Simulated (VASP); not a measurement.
## Geometry relaxation of TaSn (part 2 of 5)

TaSn (P1, 8 atoms in the cell); Kohn-Sham DFT of a periodic cell, PBE, VASP PAW PBE potentials, recommended, no spin polarisation (VASP 6.6.1); cutoff 520 eV, 4×4×4 k-mesh, Gaussian smearing of 0.15 eV. The structure was built on a prototype by a generator; it need not be a known phase.

Geometry of the input (Å; fractional positions):
```
5.4621  0.0014  0.0728
0.0014  5.5063  -0.0396
0.0728  -0.0396  5.3542
Ta 0.1305  0.1372  0.1419
Ta 0.6320  0.3528  0.8590
Ta 0.8682  0.6390  0.3538
Ta 0.3524  0.8577  0.6318
Sn 0.8491  0.8480  0.8326
Sn 0.3544  0.6663  0.1549
Sn 0.1453  0.3291  0.6356
Sn 0.6503  0.1691  0.3423
```

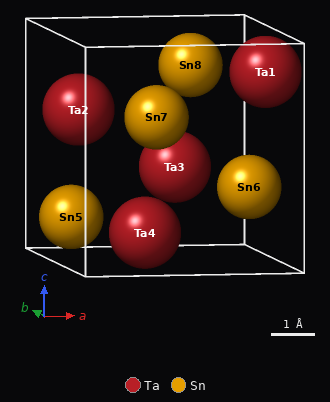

The starting structure (spheres-only view of the cell of the calculation, set on other vectors, seen slightly off an axis; atoms are numbered from 1 in the order of the input).

## OSZICAR, continued
```
  18 F= -.62157441E+02 E0= -.62144392E+02  d E =-.865590E-03
       N       E                     dE             d eps       ncg     rms          rms(c)
DAV:   1    -0.621568369568E+02    0.60559E-03   -0.36108E-01  4328   0.312E+00    0.203E-01
RMM:   2    -0.621579957839E+02   -0.11588E-02   -0.20854E-02  5250   0.913E-01    0.937E-02
RMM:   3    -0.621582093768E+02   -0.21359E-03   -0.41631E-03  5970   0.380E-01    0.501E-02
RMM:   4    -0.621582391833E+02   -0.29807E-04   -0.57178E-04  5957   0.114E-01    0.424E-02
RMM:   5    -0.621582389079E+02    0.27540E-06   -0.10389E-04  4561   0.472E-02    0.226E-02
RMM:   6    -0.621582413350E+02   -0.24271E-05   -0.26832E-05  3043   0.266E-02
  19 F= -.62158241E+02 E0= -.62145166E+02  d E =-.800156E-03
       N       E                     dE             d eps       ncg     rms          rms(c)
DAV:   1    -0.621582076840E+02    0.31224E-04   -0.52503E-02  4368   0.119E+00    0.753E-02
RMM:   2    -0.621583745318E+02   -0.16685E-03   -0.30164E-03  5234   0.347E-01    0.344E-02
RMM:   3    -0.621584092140E+02   -0.34682E-04   -0.62079E-04  5989   0.146E-01    0.198E-02
RMM:   4    -0.621584144820E+02   -0.52680E-05   -0.84988E-05  4394   0.443E-02
  20 F= -.62158414E+02 E0= -.62145331E+02  d E =-.973303E-03
       N       E                     dE             d eps       ncg     rms          rms(c)
DAV:   1    -0.621577775042E+02    0.63171E-03   -0.20901E-01  4320   0.238E+00    0.154E-01
RMM:   2    -0.621584220310E+02   -0.64453E-03   -0.12028E-02  5234   0.692E-01    0.709E-02
RMM:   3    -0.621585454397E+02   -0.12341E-03   -0.24353E-03  5975   0.290E-01    0.406E-02
RMM:   4    -0.621585634362E+02   -0.17997E-04   -0.35623E-04  5548   0.897E-02    0.337E-02
RMM:   5    -0.621585639424E+02   -0.50622E-06   -0.66647E-05  4160   0.397E-02
  21 F= -.62158564E+02 E0= -.62145468E+02  d E =-.112276E-02
       N       E                     dE             d eps       ncg     rms          rms(c)
DAV:   1    -0.621584355886E+02    0.12785E-03   -0.27813E-02  4444   0.874E-01    0.579E-02
RMM:   2    -0.621585292391E+02   -0.93650E-04   -0.15887E-03  5224   0.254E-01    0.270E-02
RMM:   3    -0.621585467058E+02   -0.17467E-04   -0.32577E-04  5911   0.106E-01    0.127E-02
RMM:   4    -0.621585477075E+02   -0.10017E-05   -0.39750E-05  3470   0.328E-02
  22 F= -.62158548E+02 E0= -.62145456E+02  d E =-.110653E-02
       N       E                     dE             d eps       ncg     rms          rms(c)
DAV:   1    -0.621585157816E+02    0.30924E-04   -0.11594E-02  4592   0.562E-01    0.374E-02
RMM:   2    -0.621585559235E+02   -0.40142E-04   -0.68276E-04  5293   0.165E-01    0.172E-02
RMM:   3    -0.621585619468E+02   -0.60232E-05   -0.11444E-04  4825   0.667E-02    0.634E-03
RMM:   4    -0.621585633738E+02   -0.14270E-05   -0.19055E-05  2715   0.306E-02
  23 F= -.62158563E+02 E0= -.62145469E+02  d E =-.112219E-02
       N       E                     dE             d eps       ncg     rms          rms(c)
DAV:   1    -0.621588292409E+02   -0.26729E-03   -0.24611E-01  4320   0.244E+00    0.201E-01
RMM:   2    -0.621590841352E+02   -0.25489E-03   -0.13151E-02  5249   0.806E-01    0.105E-01
RMM:   3    -0.621590247996E+02    0.59336E-04   -0.31738E-03  5909   0.315E-01    0.417E-02
RMM:   4    -0.621590525982E+02   -0.27799E-04   -0.38572E-04  5535   0.970E-02    0.338E-02
RMM:   5    -0.621590577138E+02   -0.51157E-05   -0.91331E-05  4690   0.469E-02
  24 F= -.62159058E+02 E0= -.62145929E+02  d E =-.494340E-03
       N       E                     dE             d eps       ncg     rms          rms(c)
DAV:   1    -0.621591395265E+02   -0.86928E-04   -0.16515E-02  4640   0.629E-01    0.536E-02
RMM:   2    -0.621591467421E+02   -0.72155E-05   -0.87714E-04  5231   0.204E-01    0.275E-02
RMM:   3    -0.621591419191E+02    0.48230E-05   -0.22095E-04  5595   0.827E-02    0.114E-02
RMM:   4    -0.621591446513E+02   -0.27322E-05   -0.31182E-05  3378   0.306E-02
  25 F= -.62159145E+02 E0= -.62146009E+02  d E =-.581277E-03
       N       E                     dE             d eps       ncg     rms          rms(c)
DAV:   1    -0.621592046746E+02   -0.62755E-04   -0.65208E-02  4320   0.126E+00    0.103E-01
RMM:   2    -0.621592690856E+02   -0.64411E-04   -0.34922E-03  5245   0.415E-01    0.538E-02
RMM:   3    -0.621592544073E+02    0.14678E-04   -0.84898E-04  5921   0.163E-01    0.227E-02
RMM:   4    -0.621592617761E+02   -0.73688E-05   -0.11002E-04  5051   0.510E-02    0.195E-02
RMM:   5    -0.621592628741E+02   -0.10980E-05   -0.22185E-05  2985   0.253E-02
  26 F= -.62159263E+02 E0= -.62146116E+02  d E =-.699500E-03
       N       E                     dE             d eps       ncg     rms          rms(c)
DAV:   1    -0.621591048389E+02    0.15694E-03   -0.26070E-01  4320   0.251E+00    0.208E-01
RMM:   2    -0.621593554940E+02   -0.25066E-03   -0.13887E-02  5246   0.826E-01    0.108E-01
RMM:   3    -0.621592914757E+02    0.64018E-04   -0.33670E-03  5916   0.324E-01    0.426E-02
RMM:   4    -0.621593215882E+02   -0.30112E-04   -0.41627E-04  5578   0.100E-01    0.348E-02
RMM:   5    -0.621593270187E+02   -0.54305E-05   -0.98411E-05  4776   0.477E-02
  27 F= -.62159327E+02 E0= -.62146167E+02  d E =-.763645E-03
       N       E                     dE             d eps       ncg     rms          rms(c)
DAV:   1    -0.621592536593E+02    0.67929E-04   -0.69591E-02  4324   0.131E+00    0.107E-01
RMM:   2    -0.621593415268E+02   -0.87867E-04   -0.37045E-03  5256   0.432E-01    0.558E-02
RMM:   3    -0.621593259483E+02    0.15578E-04   -0.87419E-04  5887   0.166E-01    0.209E-02
RMM:   4    -0.621593315594E+02   -0.56111E-05   -0.10082E-04  5014   0.520E-02    0.175E-02
RMM:   5    -0.621593316835E+02   -0.12404E-06   -0.21085E-05  2957   0.262E-02
  28 F= -.62159332E+02 E0= -.62146177E+02  d E =-.768310E-03
       N       E                     dE             d eps       ncg     rms          rms(c)
DAV:   1    -0.621593183539E+02    0.13206E-04   -0.17377E-02  4536   0.656E-01    0.537E-02
RMM:   2    -0.621593394701E+02   -0.21116E-04   -0.93077E-04  5251   0.216E-01    0.281E-02
RMM:   3    -0.621593351642E+02    0.43059E-05   -0.21456E-04  5541   0.830E-02    0.104E-02
RMM:   4    -0.621593373213E+02   -0.21571E-05   -0.26707E-05  3043   0.308E-02
  29 F= -.62159337E+02 E0= -.62146179E+02  d E =-.773948E-03
       N       E                     dE             d eps       ncg     rms          rms(c)
DAV:   1    -0.621590382553E+02    0.29691E-03   -0.41908E-01  4688   0.343E+00    0.250E-01
RMM:   2    -0.621594003983E+02   -0.36214E-03   -0.18428E-02  5079   0.917E-01    0.107E-01
RMM:   3    -0.621596117880E+02   -0.21139E-03   -0.53022E-03  5464   0.422E-01    0.468E-02
RMM:   4    -0.621596886526E+02   -0.76865E-04   -0.94967E-04  5757   0.172E-01    0.420E-02
RMM:   5    -0.621596842964E+02    0.43562E-05   -0.17940E-04  5193   0.748E-02    0.279E-02
RMM:   6    -0.621596794952E+02    0.48011E-05   -0.34628E-05  3176   0.326E-02
  30 F= -.62159679E+02 E0= -.62146490E+02  d E =-.342174E-03
```

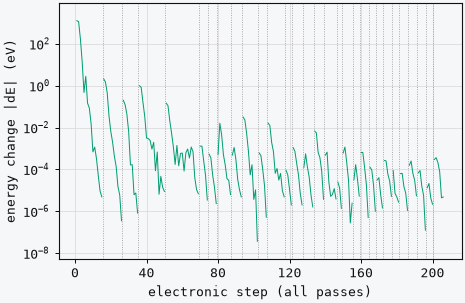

Convergence of the self-consistent field: energy change |dE| against the electronic step. Each stretch between dotted lines is the SCF of one geometry step of a relaxation. The 30 ionic steps take 3 to 19 electronic steps each. The density is held fixed in the first few steps, and dE rises again when its update begins.

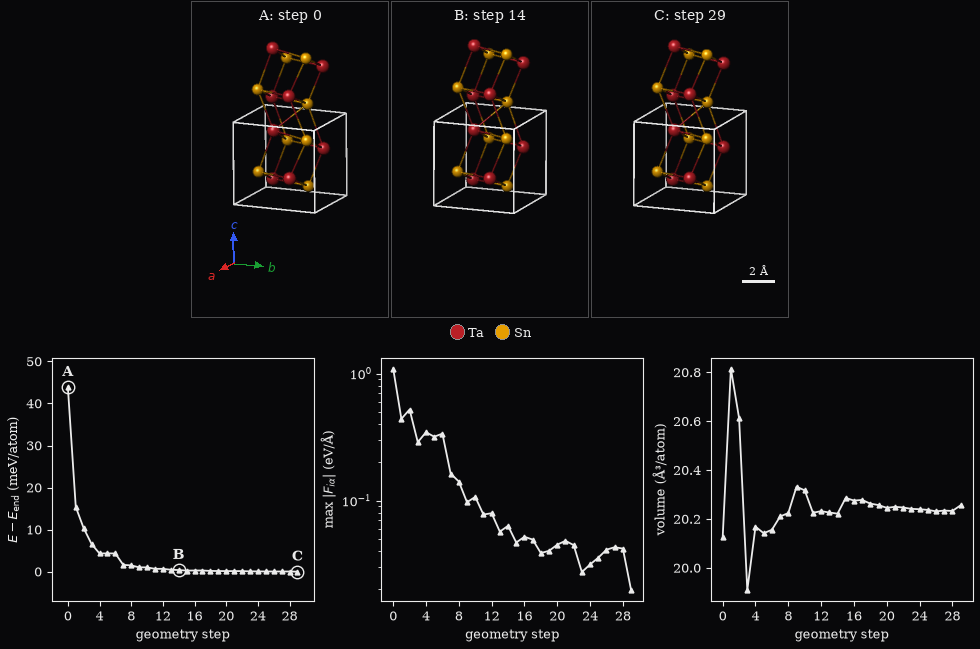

Frames of the relaxation (ball-and-stick view of the cell of the calculation, repeated 1 × 1 × 2, seen slightly off an axis) above the curves, on which the letters mark them (steps are counted from 0).

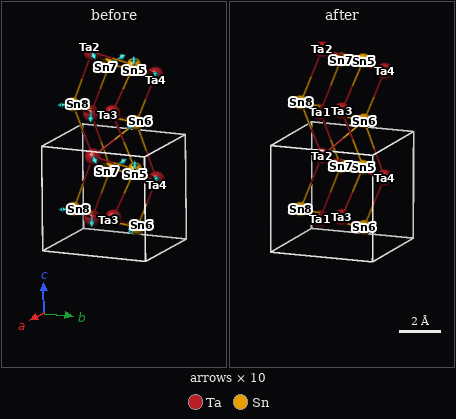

Before (left) and after (right) the relaxation, at one scale (ball-and-stick view of the cell of the calculation, repeated 1 × 1 × 2, seen slightly off an axis). The teal arrows give the displacements (without the part carried along by the change of the cell), magnified 10 times. The atom that moves furthest relative to the cell is Sn7 (0.12 Å). By element the largest moves are Sn 0.12 Å, Ta 0.06 Å. The volume changes by +0.7 %, with a 5.463 → 5.453 Å (−0.2 %), b 5.506 → 5.452 Å (−1.0 %), c 5.355 → 5.451 Å (+1.8 %), α 90.8° → 90.0°, β 88.5° → 90.0°. Among the contacts that change: Ta1–Sn7 2.836 → 3.018 Å, Ta1–Sn6 3.161 → 3.021 Å, Ta4–Sn6 2.748 → 2.886 Å, Ta3–Sn8 3.154 → 3.019 Å. The space group (tolerance 0.01 Å) goes from P1 (No. 1) to P2_1 (No. 4). Over 29 geometry steps the energy falls by 43.9 meV per atom. Largest force component: 1.1 eV/Å at the start, 0.02 eV/Å at the end. (Atoms are counted from 1 in the order of the input.)

## Parts of OUTCAR
```
SYSTEM = TaSn
   EDIFF = 1E-5
   EDIFFG = -0.03
   ENCUT = 520
   GGA = PE
   IBRION = 2
   ISIF = 3
   ISMEAR = 0
   ISYM = 0
   LASPH = .True.
   LREAL = Auto
   NELM = 80
   NSW = 110
   PREC = Normal

 ion  position               nearest neighbor table
   1  0.131  0.137  0.142-   5 2.78   8 2.81   7 2.84   6 2.87   7 2.92   8 3.07   6 3.16   3 3.29
                             3 3.30   4 3.32   4 3.32   2 3.32   2 3.38
   2  0.632  0.353  0.859-   6 2.75   8 2.80   8 2.93   7 2.95   5 2.98   7 3.02   5 3.02   1 3.32
                             3 3.35   4 3.35   1 3.38   3 3.38   4 3.43
   3  0.868  0.639  0.354-   7 2.77   5 2.79   6 2.84   8 2.85   6 3.03   5 3.04   8 3.15   1 3.29
                             4 3.29   1 3.30   2 3.35   4 3.37   2 3.38
   4  0.352  0.858  0.632-   6 2.75   8 2.82   7 2.83   5 2.93   5 2.95   6 3.01   7 3.12   3 3.29
                             1 3.32   1 3.32   2 3.35   3 3.37   2 3.43
   5  0.849  0.848  0.833-   1 2.78   3 2.79   4 2.93   4 2.95   2 2.98   2 3.02   3 3.04   7 3.28
                             6 3.33   8 3.38   8 3.39   7 3.42   6 3.45
   6  0.354  0.666  0.155-   4 2.75   2 2.75   3 2.84   1 2.87   4 3.01   3 3.03   1 3.16   5 3.33
                             8 3.36   8 3.36   7 3.37   5 3.45   7 3.54
   7  0.145  0.329  0.636-   3 2.77   4 2.83   1 2.84   1 2.92   2 2.95   2 3.02   4 3.12   8 3.25
                             5 3.28   8 3.28   6 3.37   5 3.42   6 3.54
   8  0.650  0.169  0.342-   2 2.80   1 2.81   4 2.82   3 2.85   2 2.93   1 3.07   3 3.15   7 3.25
                             7 3.28   6 3.36   6 3.36   5 3.38   5 3.39

IMPORTANT INFORMATION: All symmetrisations will be switched off!
NOSYMM: (Re-)initialisation of all symmetry stuff for point group C_1.

----------------------------------------------------------------------------------------

                                     Primitive cell

  volume of cell :     160.9970

  direct lattice vectors                    reciprocal lattice vectors
     5.462146060  0.001419030  0.072803370     0.183111433 -0.000065105 -0.002490304
     0.001419030  5.506274420 -0.039612500    -0.000065105  0.181620689  0.001344575
     0.072803370 -0.039612500  5.354249570    -0.002490304  0.001344575  0.186811345

  length of vectors
     5.462631410  5.506417088  5.354891030     0.183128378  0.181625678  0.186832781

  position of ions in fractional coordinates (direct lattice)
     0.130531880  0.137223870  0.141919100
     0.632037990  0.352804840  0.858999290
     0.868199040  0.639022150  0.353759180
     0.352365740  0.857660430  0.631757350
     0.849105530  0.848049110  0.832642880
     0.354409590  0.666331890  0.154926180
     0.145349140  0.329066400  0.635610700
     0.650252020  0.169134640  0.342349140

  ion indices of the primitive-cell ions
   primitive index   ion index
                 1           1
                 2           2
                 3           3
                 4           4
                 5           5
                 6           6
                 7           7
                 8           8

----------------------------------------------------------------------------------------

 KPOINTS: k-points

Automatic generation of k-mesh.
 Grid dimensions read from file:
 generate k-points for:    4    4    4

 Generating k-lattice:

  Cartesian coordinates                     Fractional coordinates (reciprocal lattice)
     0.045777858 -0.000016276 -0.000622576     0.250000000 -0.000000000  0.000000000
    -0.000016276  0.045405172  0.000336144    -0.000000000  0.250000000  0.000000000
    -0.000622576  0.000336144  0.046702836     0.000000000  0.000000000  0.250000000

  Length of vectors
     0.045782095  0.045406419  0.046708195

  Shift w.r.t. Gamma in fractional coordinates (k-lattice)
     0.000000000  0.000000000  0.000000000

 Subroutine IBZKPT returns following result:
 ===========================================

 Found     36 irreducible k-points:

 Following reciprocal coordinates:
            Coordinates               Weight
  0.000000  0.000000  0.000000      1.000000
  0.250000  0.000000  0.000000      2.000000
  0.500000  0.000000  0.000000      1.000000
  0.000000  0.250000  0.000000      2.000000
  0.250000  0.250000  0.000000      2.000000
  0.500000  0.250000  0.000000      2.000000
 -0.250000  0.250000 -0.000000      2.000000
  0.000000  0.500000  0.000000      1.000000
  0.250000  0.500000  0.000000      2.000000
  0.500000  0.500000  0.000000      1.000000
  0.000000  0.000000  0.250000      2.000000
  0.250000  0.000000  0.250000      2.000000
  0.500000  0.000000  0.250000      2.000000
 -0.250000  0.000000  0.250000      2.000000
  0.000000  0.250000  0.250000      2.000000
  0.250000  0.250000  0.250000      2.000000
  0.500000  0.250000  0.250000      2.000000
 -0.250000  0.250000  0.250000      2.000000
  0.000000  0.500000  0.250000      2.000000
  0.250000  0.500000  0.250000      2.000000
  0.500000  0.500000  0.250000      2.000000
 -0.250000  0.500000  0.250000      2.000000
  0.000000 -0.250000  0.250000      2.000000
  0.250000 -0.250000  0.250000      2.000000
 [... further k-points ...]
   k-points           NKPTS =     36   k-points in BZ     NKDIM =     36   number of bands    NBANDS=     60
   number of dos      NEDOS =    301   number of ions     NIONS =      8
   total plane-waves  NPLWV =  28800
   dimension x,y,z NGX =    30 NGY =   32 NGZ =   30
   dimension x,y,z NGXF=    60 NGYF=   64 NGZF=   60
   ions per type =               4   4
   NGX,Y,Z   is equivalent  to a cutoff of   9.13,  9.66,  9.31 a.u.
   NGXF,Y,Z  is equivalent  to a cutoff of  18.26, 19.32, 18.63 a.u.
 SYSTEM =  TaSn
   PREC   = normal    normal or accurate (medium, high low for compatibility)
   ISTART =      0    job   : 0-new  1-cont  2-samecut
   ICHARG =      2    charge: 1-file 2-atom 10-const
   ISPIN  =      1    spin polarized calculation?
   LNONCOLLINEAR =      F non collinear calculations
   LSORBIT =      F    spin-orbit coupling
   LASPH  =      T    aspherical Exc in radial PAW
   ENCUT  =  520.0 eV  38.22 Ry    6.18 a.u.  10.16 10.24  9.96*2*pi/ulx,y,z
   NELM   =     80;   NELMIN=  2; NELMDL= -5     # of ELM steps
   EDIFF  = 0.1E-04   stopping-criterion for ELM
   LREAL  =      T    real-space projection
   EDIFFG = -.3E-01   stopping-criterion for IOM
   NSW    =    110    number of steps for IOM
   IBRION =      2    ionic relax: 0-MD 1-quasi-New 2-CG
   NFREE  =      1    steps in history (QN), initial steepest desc. (CG)
   ISIF   =      3    stress and relaxation
   ISYM   =      0    0-nonsym 1-usesym 2-fastsym
   POTIM  = 0.5000    time-step for ionic-motion
   TEBEG  =    0.0;   TEEND  =   0.0 temperature during run
   PSTRESS=    0.0 pullay stress
   NELECT =     100.0000    total number of electrons
   NUPDOWN=      -1.0000    fix difference up-down
   EMIN   =  10.00;   EMAX   =-10.00  energy-range for DOS
   EFERMI =   0.00;   METHOD = LEGACY
   ISMEAR =     0;   SIGMA  =   0.15  broadening in eV -4-tet -1-fermi 0-gaus
   EFERMI_NEDOS =   21; number of points for ismear=-14 and -15
   IALGO  =     68    algorithm
   IMIX   =      4    mixing-type and parameters
     AMIX     =   0.40;   BMIX     =  1.00
     AMIX_MAG =   1.60;   BMIX_MAG =  1.00
  volume/ion in A,a.u.               =      20.12       135.81
  Fermi-wavevector in a.u.,A,eV,Ry     =   1.396804  2.639577 26.545810  1.951062
  Thomas-Fermi vector in A             =   2.520123
   LORBIT       =      0    0 simple, 1 ext, 2 COOP (PROOUT), +10 PAW based schemes
   GGA     = PE    functional components
   LHFCALC =     F    Hartree Fock is set to
   AEXX    =    0.0000 exact exchange contribution
   IVDW    =     0    specifies the selected vdW correction
   LEPSILON=     F    determine dielectric tensor
   LRPA    =     F    only Hartree local field effects (RPA)
 conjugate gradient relaxation of ions
 non-spin polarized calculation
 RMM-DIIS sequential band-by-band and
 Gauss-broadening in eV      SIGMA  =   0.15
  energy-cutoff  :      520.00
  volume of cell :      161.00
 maximum number of plane-waves:      4356
   NGX = 21   NGY = 21   NGZ = 19

--------------------------------------- Ionic step        1  -------------------------------------------

 number of electron     100.0000000 magnetization

 number of electron      99.9999971 magnetization
```

(Continued in part 3 of 5.)

Time and hardware: the PBE cell relaxation behind this (8 atoms in its input) needed 17 min (wall time) on 4 MPI ranks of Intel Xeon Platinum 8259CL (Skylake/Cascade Lake). The command was `mpirun -np 4 vasp_std > vasp.out`. The host was shared with other jobs.

Refining the calculation:

The output of the VASP run above holds a warning:

```
You have a (more or less) 'small supercell' and for smaller cells
it is recommended to use the reciprocal-space projection scheme!
The real-space optimization is not efficient for small cells and it
is also less accurate ...
Therefore, set LREAL=.FALSE. in the INCAR file.
```

LREAL = Auto evaluates the projectors on a real-space grid. That approximation is meant to save time in large cells, and LREAL = .FALSE. avoids its error.

So the calculation was run again with this line in the INCAR, and nothing else changed:

```
LREAL = .FALSE.
```

The warning no longer appears.

|  | first run | second run |
| --- | --- | --- |
| energy per atom, σ → 0 (eV) | -7.7683 | -7.7677 |
| relaxed length of the first cell vector (Å) | 5.453 | 5.450 |
| relaxed length of the second cell vector (Å) | 5.452 | 5.447 |
| relaxed length of the third cell vector (Å) | 5.451 | 5.455 |

Here the values hardly move, which could only be known by checking.

Both runs used VASP 6.6.1, the later one in a build with local bug fixes. The second took 22 min on one core of an Intel Xeon 6975P-C, on a shared host.
